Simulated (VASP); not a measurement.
# Geometry relaxation, with input and output: AlGe$_{2}$As (part 7 of 7)

AlGe$_{2}$As (interface cell, 16 atoms in the cell); Kohn-Sham DFT of a periodic cell, LDA, VASP PAW LDA potentials, recommended, no spin polarisation (VASP 6.6.1); cutoff 220 eV, 3×2×1 k-mesh, Gaussian smearing of 0.05 eV. 

Geometry of the input (Å; fractional positions):
```
4.0131  0.0000  0.0000
0.0000  5.6753  0.0000
0.0000  0.0000  16.0523
Al 0.0000  0.0000  0.0000
Al 0.5000  0.5000  0.1250
Al -0.0000  0.0000  0.2500
Al 0.5000  0.5000  0.3751
As -0.0000  0.2500  0.1250
As 0.5000  0.7500  -0.0000
As -0.0000  0.2500  0.3751
As 0.5000  0.7500  0.2500
Ge -0.0000  0.0000  0.5001
Ge 0.5000  0.5000  0.6251
Ge -0.0000  0.2500  0.6251
Ge 0.5000  0.7500  0.5001
Ge -0.0000  0.0000  0.7500
Ge 0.5000  0.5000  0.8750
Ge -0.0000  0.2500  0.8750
Ge 0.5000  0.7500  0.7500
```

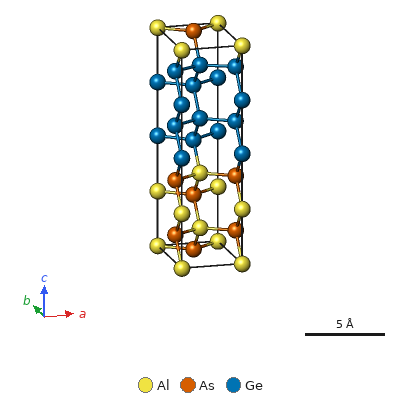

The geometry at step 23, counting from 0 (ball-and-stick view of the cell of the calculation, seen slightly off an axis).

Trajectory as extended XYZ, continued:
```
16
Lattice="4.0131 0.0000 0.0000 0.0000 5.6753 0.0000 0.0000 0.0000 14.4922" Properties=species:S:1:pos:R:3:forces:R:3 step=20 energy=-80.50022
Al    0.0000    5.6099   14.4884    0.0000   0.0166   0.0057
Al    2.0065    2.7574    1.8003    0.0000  -0.0012  -0.0292
Al    0.0000    5.5951    3.6357    0.0000  -0.0010   0.0287
Al    2.0065    2.7721    5.4397    0.0000   0.0164  -0.0064
As    0.0000    1.4612    1.8355    0.0000  -0.0660  -0.0397
As    2.0065    4.2770   14.4672    0.0000   0.0317  -0.0105
As    0.0000    1.4394    5.4609    0.0000   0.0318   0.0097
As    2.0065    4.2989    3.6005    0.0000  -0.0661   0.0394
Ge    0.0000    5.6077    7.3237    0.0000   0.0584  -0.0533
Ge    2.0065    2.8047    9.0615    0.0000   0.0348  -0.0124
Ge    0.0000    1.5258    9.0708    0.0000  -0.0320   0.0126
Ge    2.0065    4.3327    7.2331    0.0000  -0.0419  -0.0244
Ge    0.0000    5.6424   10.8665    0.0000   0.0346   0.0126
Ge    2.0065    2.7702   12.6042    0.0000   0.0583   0.0546
Ge    0.0000    1.4952   12.6949    0.0000  -0.0425   0.0250
Ge    2.0065    4.3635   10.8571    0.0000  -0.0318  -0.0125
16
Lattice="4.0131 0.0000 0.0000 0.0000 5.6753 0.0000 0.0000 0.0000 14.4845" Properties=species:S:1:pos:R:3:forces:R:3 step=21 energy=-80.50078
Al    0.0000    5.6124   14.4813    0.0000   0.0018  -0.0086
Al    2.0065    2.7599    1.8020    0.0000  -0.0107  -0.0328
Al    0.0000    5.5976    3.6311    0.0000  -0.0106   0.0324
Al    2.0065    2.7747    5.4362    0.0000   0.0016   0.0081
As    0.0000    1.4640    1.8327    0.0000  -0.0491  -0.0309
As    2.0065    4.2793   14.4621    0.0000   0.0534   0.0125
As    0.0000    1.4416    5.4554    0.0000   0.0533  -0.0129
As    2.0065    4.3016    3.6004    0.0000  -0.0490   0.0307
Ge    0.0000    5.6079    7.3107    0.0000   0.0333  -0.0073
Ge    2.0065    2.8017    9.0579    0.0000   0.0192  -0.0159
Ge    0.0000    1.5196    9.0633    0.0000  -0.0103   0.0034
Ge    2.0065    4.3317    7.2316    0.0000  -0.0371  -0.0363
Ge    0.0000    5.6394   10.8597    0.0000   0.0192   0.0161
Ge    2.0065    2.7703   12.6067    0.0000   0.0329   0.0081
Ge    0.0000    1.4942   12.6859    0.0000  -0.0376   0.0367
Ge    2.0065    4.3574   10.8542    0.0000  -0.0103  -0.0032
16
Lattice="4.0131 0.0000 0.0000 0.0000 5.6753 0.0000 0.0000 0.0000 14.4836" Properties=species:S:1:pos:R:3:forces:R:3 step=22 energy=-80.50127
Al    0.0000    5.6123   14.4802    0.0000  -0.0052  -0.0033
Al    2.0065    2.7596    1.8009    0.0000  -0.0124  -0.0284
Al    0.0000    5.5972    3.6318    0.0000  -0.0124   0.0281
Al    2.0065    2.7746    5.4361    0.0000  -0.0052   0.0029
As    0.0000    1.4627    1.8320    0.0000  -0.0405  -0.0213
As    2.0065    4.2804   14.4613    0.0000   0.0442   0.0079
As    0.0000    1.4427    5.4549    0.0000   0.0441  -0.0081
As    2.0065    4.3004    3.6007    0.0000  -0.0404   0.0210
Ge    0.0000    5.6086    7.3106    0.0000   0.0217  -0.0171
Ge    2.0065    2.8023    9.0569    0.0000   0.0111  -0.0129
Ge    0.0000    1.5198    9.0630    0.0000  -0.0036   0.0053
Ge    2.0065    4.3309    7.2302    0.0000  -0.0150  -0.0265
Ge    0.0000    5.6400   10.8594    0.0000   0.0111   0.0130
Ge    2.0065    2.7710   12.6055    0.0000   0.0214   0.0177
Ge    0.0000    1.4934   12.6861    0.0000  -0.0153   0.0267
Ge    2.0065    4.3575   10.8532    0.0000  -0.0037  -0.0051
16
Lattice="4.0131 0.0000 0.0000 0.0000 5.6753 0.0000 0.0000 0.0000 14.4812" Properties=species:S:1:pos:R:3:forces:R:3 step=23 energy=-80.50182
Al    0.0000    5.6120   14.4772    0.0000  -0.0243   0.0108
Al    2.0065    2.7585    1.7983    0.0000  -0.0174  -0.0171
Al    0.0000    5.5962    3.6335    0.0000  -0.0175   0.0168
Al    2.0065    2.7743    5.4358    0.0000  -0.0240  -0.0107
As    0.0000    1.4594    1.8301    0.0000  -0.0183   0.0042
As    2.0065    4.2832   14.4593    0.0000   0.0196  -0.0041
As    0.0000    1.4455    5.4537    0.0000   0.0195   0.0041
As    2.0065    4.2970    3.6017    0.0000  -0.0184  -0.0046
Ge    0.0000    5.6106    7.3104    0.0000  -0.0082  -0.0399
Ge    2.0065    2.8039    9.0542    0.0000  -0.0089  -0.0058
Ge    0.0000    1.5201    9.0620    0.0000   0.0152   0.0119
Ge    2.0065    4.3288    7.2265    0.0000   0.0427  -0.0022
Ge    0.0000    5.6417   10.8587    0.0000  -0.0091   0.0060
Ge    2.0065    2.7730   12.6025    0.0000  -0.0084   0.0400
Ge    0.0000    1.4913   12.6865    0.0000   0.0429   0.0021
Ge    2.0065    4.3579   10.8508    0.0000   0.0148  -0.0115
16
Lattice="4.0131 0.0000 0.0000 0.0000 5.6753 0.0000 0.0000 0.0000 14.4882" Properties=species:S:1:pos:R:3:forces:R:3 step=24 energy=-80.50219
Al    0.0000    5.6111   14.4843    0.0000  -0.0078   0.0036
Al    2.0065    2.7576    1.7977    0.0000  -0.0085  -0.0129
Al    0.0000    5.5952    3.6367    0.0000  -0.0086   0.0126
Al    2.0065    2.7734    5.4383    0.0000  -0.0075  -0.0035
As    0.0000    1.4575    1.8306    0.0000  -0.0181   0.0151
As    2.0065    4.2849   14.4663    0.0000  -0.0037  -0.0014
As    0.0000    1.4472    5.4563    0.0000  -0.0038   0.0014
As    2.0065    4.2952    3.6039    0.0000  -0.0182  -0.0154
Ge    0.0000    5.6110    7.3129    0.0000   0.0052  -0.0264
Ge    2.0065    2.8042    9.0580    0.0000   0.0042  -0.0051
Ge    0.0000    1.5207    9.0671    0.0000  -0.0014   0.0033
Ge    2.0065    4.3295    7.2290    0.0000   0.0304  -0.0009
Ge    0.0000    5.6419   10.8646    0.0000   0.0040   0.0052
Ge    2.0065    2.7734   12.6096    0.0000   0.0051   0.0265
Ge    0.0000    1.4919   12.6936    0.0000   0.0305   0.0008
Ge    2.0065    4.3585   10.8555    0.0000  -0.0018  -0.0029
16
Lattice="4.0131 0.0000 0.0000 0.0000 5.6753 0.0000 0.0000 0.0000 14.4901" Properties=species:S:1:pos:R:3:forces:R:3 step=25 energy=-80.50221
Al    0.0000    5.6108   14.4863    0.0000  -0.0033   0.0016
Al    2.0065    2.7573    1.7976    0.0000  -0.0062  -0.0118
Al    0.0000    5.5950    3.6376    0.0000  -0.0063   0.0115
Al    2.0065    2.7731    5.4389    0.0000  -0.0030  -0.0015
As    0.0000    1.4570    1.8307    0.0000  -0.0182   0.0180
As    2.0065    4.2853   14.4682    0.0000  -0.0101  -0.0006
As    0.0000    1.4477    5.4570    0.0000  -0.0102   0.0007
As    2.0065    4.2947    3.6045    0.0000  -0.0183  -0.0184
Ge    0.0000    5.6111    7.3136    0.0000   0.0089  -0.0235
Ge    2.0065    2.8043    9.0590    0.0000   0.0078  -0.0053
Ge    0.0000    1.5209    9.0684    0.0000  -0.0058   0.0014
Ge    2.0065    4.3297    7.2297    0.0000   0.0271  -0.0009
Ge    0.0000    5.6420   10.8662    0.0000   0.0075   0.0054
Ge    2.0065    2.7735   12.6115    0.0000   0.0088   0.0235
Ge    0.0000    1.4921   12.6956    0.0000   0.0273   0.0008
Ge    2.0065    4.3586   10.8568    0.0000  -0.0061  -0.0009
16
Lattice="4.0131 0.0000 0.0000 0.0000 5.6753 0.0000 0.0000 0.0000 14.4858" Properties=species:S:1:pos:R:3:forces:R:3 step=26 energy=-80.50246
Al    0.0000    5.6103   14.4821    0.0000   0.0028  -0.0052
Al    2.0065    2.7567    1.7960    0.0000  -0.0146  -0.0086
Al    0.0000    5.5943    3.6376    0.0000  -0.0145   0.0084
Al    2.0065    2.7726    5.4372    0.0000   0.0029   0.0052
As    0.0000    1.4555    1.8306    0.0000  -0.0076   0.0179
As    2.0065    4.2858   14.4639    0.0000  -0.0063   0.0047
As    0.0000    1.4481    5.4555    0.0000  -0.0063  -0.0048
As    2.0065    4.2932    3.6029    0.0000  -0.0077  -0.0181
Ge    0.0000    5.6116    7.3102    0.0000   0.0086  -0.0066
Ge    2.0065    2.8047    9.0559    0.0000   0.0055  -0.0073
Ge    0.0000    1.5210    9.0661    0.0000  -0.0052  -0.0065
Ge    2.0065    4.3310    7.2270    0.0000   0.0169  -0.0049
Ge    0.0000    5.6424   10.8635    0.0000   0.0053   0.0074
Ge    2.0065    2.7740   12.6091    0.0000   0.0085   0.0067
Ge    0.0000    1.4934   12.6923    0.0000   0.0169   0.0049
Ge    2.0065    4.3587   10.8532    0.0000  -0.0053   0.0068
```

Key numbers:

- outcome: converged
- electrons treated: 144
- free energy: −80.5025 eV
- gap on the k-point mesh: 0.30 eV
- final volume: 329.92 Å³
- largest force (length of the vector) at the end: 0.020 eV/Å
- wall time: 1.7 min (CPU time 14 min)
- peak memory: 0.19 GiB

The volume changed by more than 5 % on the plane waves of the start, so the result carries a basis error; a second relaxation from the end is advised.

Hardware used: 8 MPI ranks of Intel Xeon Platinum 8559C (Emerald Rapids). The host was shared with other jobs.

Follow-up:

There is a fault in the input of the VASP run above. ENCUT = 220 eV lies below the default cutoff (ENMAX) of the Ge_d potential. An incomplete basis shows most in the stress, where it acts as a false pressure (Pulay stress), and so also in a relaxed cell. The usual choice for stresses is about 1.3 times the largest ENMAX.

So the calculation was run again with this line in the INCAR, all else as before:

```
ENCUT = 410
```

|  | first run | second run |
| --- | --- | --- |
| relaxed volume per atom (Å³) | 20.62 | 22.71 |
| relaxed length of the third cell vector (Å) | 14.486 | 15.951 |
| gap on the k mesh (eV) | 0.30 | 0.56 |

With the change the relaxed volume per atom grows by 2.09 Å³ (10 %) and the gap rises by 0.26 eV. As far as this setting goes, the second run's values are the better ones. The other settings and the input cell are as before, and weren't tested. Both runs hold part of the cell fixed (LATTICE_CONSTRAINTS).

Both runs used VASP 6.6.1, the later one in a build with local bug fixes that don't change this comparison. The second took 15 min on one core of an Intel Xeon 6975P-C, on a shared host.

Command line:

```sh
cat potpaw_LDA.64/Al/POTCAR potpaw_LDA.64/As/POTCAR potpaw_LDA.64/Ge_d/POTCAR > POTCAR
mpirun -np 8 vasp_std > vasp.out
```
